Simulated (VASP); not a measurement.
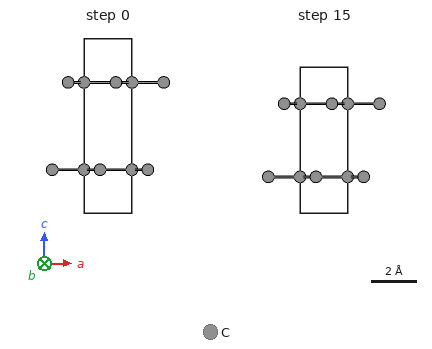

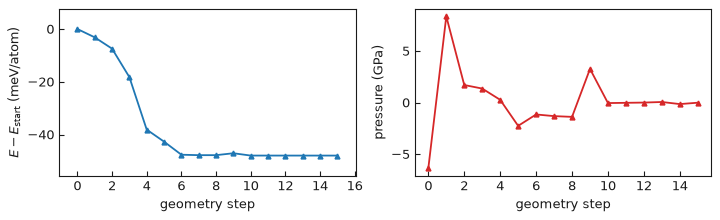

First and last geometry of a relaxation of a crystal of C (set up in P6_3/mmc), with the history of the run. Style: ball-and-stick. Shown: the cell of the calculation, along the b axis.

The run lets cell and atoms move.

Theory: VASP, Kohn-Sham DFT of a periodic cell, PBE with D3(BJ), VASP PAW PBE potentials, recommended.

The input:
```
SYSTEM = C
ALGO = Normal ; EDIFF = 1E-7
EDIFFG = -0.002 ; ENCUT = 350
GGA = PE ; IBRION = 2
ISIF = 3 ; ISMEAR = 0
IVDW = 12 ; LASPH = .True.
LCHARG = .False. ; LREAL = .False.
LWAVE = .False. ; NELM = 80
NSW = 80 ; PREC = Accurate
SIGMA = 0.02
```

Command:
```bash
cat potpaw_PBE.64/C/POTCAR > POTCAR
mpirun -np 1 vasp_std > vasp.out
```

Q: Did the run converge, and what did it change?

A: It converged. No atom moves by more than 0.005 Å relative to the cell. Cell: a = b 2.467 → 2.460 Å (−0.3 %), c 7.803 → 6.534 Å (−16.3 %). Volume −16.8 %. Near-neighbour distances that change, for instance: C–C 1.424 → 1.420 Å. The space group stays P6_3/mmc (No. 194). After 15 geometry steps the energy has fallen by 48.0 meV per atom. All forces vanish by symmetry, so only the cell relaxes. The pressure goes from −6.37 to −0.01 GPa. The volume changes by over a tenth within one run on a fixed set of plane waves, so the end point should be relaxed again from the new cell. It ran on 1 thread of Intel(R) Xeon(R) Platinum 8488C (Sapphire Rapids), with other jobs on the host.

The PBE+D3(BJ) cell relaxation behind this (4 atoms in its input) took 2.3 min (wall time) on one MPI rank of Intel Xeon Platinum 8488C (Sapphire Rapids). The machine was shared, so the time is rough.

Checking the settings:

There is a fault in the input of the VASP run above. ENCUT = 350 eV lies below the default cutoff (ENMAX) of the C potential. An incomplete basis shows most in the stress, where it acts as a false pressure (Pulay stress), and so also in a relaxed cell. The usual choice for stresses is about 1.3 times the largest ENMAX.

So the calculation was run again with this line in the INCAR, all else as before:

```
ENCUT = 520
```

|  | first run | second run |
| --- | --- | --- |
| relaxed volume per atom (Å³) | 8.56 | 8.80 |
| relaxed length of the first cell vector (Å) | 2.460 | 2.466 |
| relaxed length of the third cell vector (Å) | 6.534 | 6.680 |

With the change the relaxed volume per atom grows by 0.24 Å³ (2.8 %). As far as this setting goes, the second run's values are the better ones. But the second run ends far from its input cell, whose plane waves it kept, so it should be relaxed again from there. The other settings and the input cell are as before, and weren't tested.

Both runs used VASP 6.6.1, the later one in a build with local bug fixes that don't change this comparison. The second took 160 s on one core of an Intel Xeon 6975P-C, on a shared host.
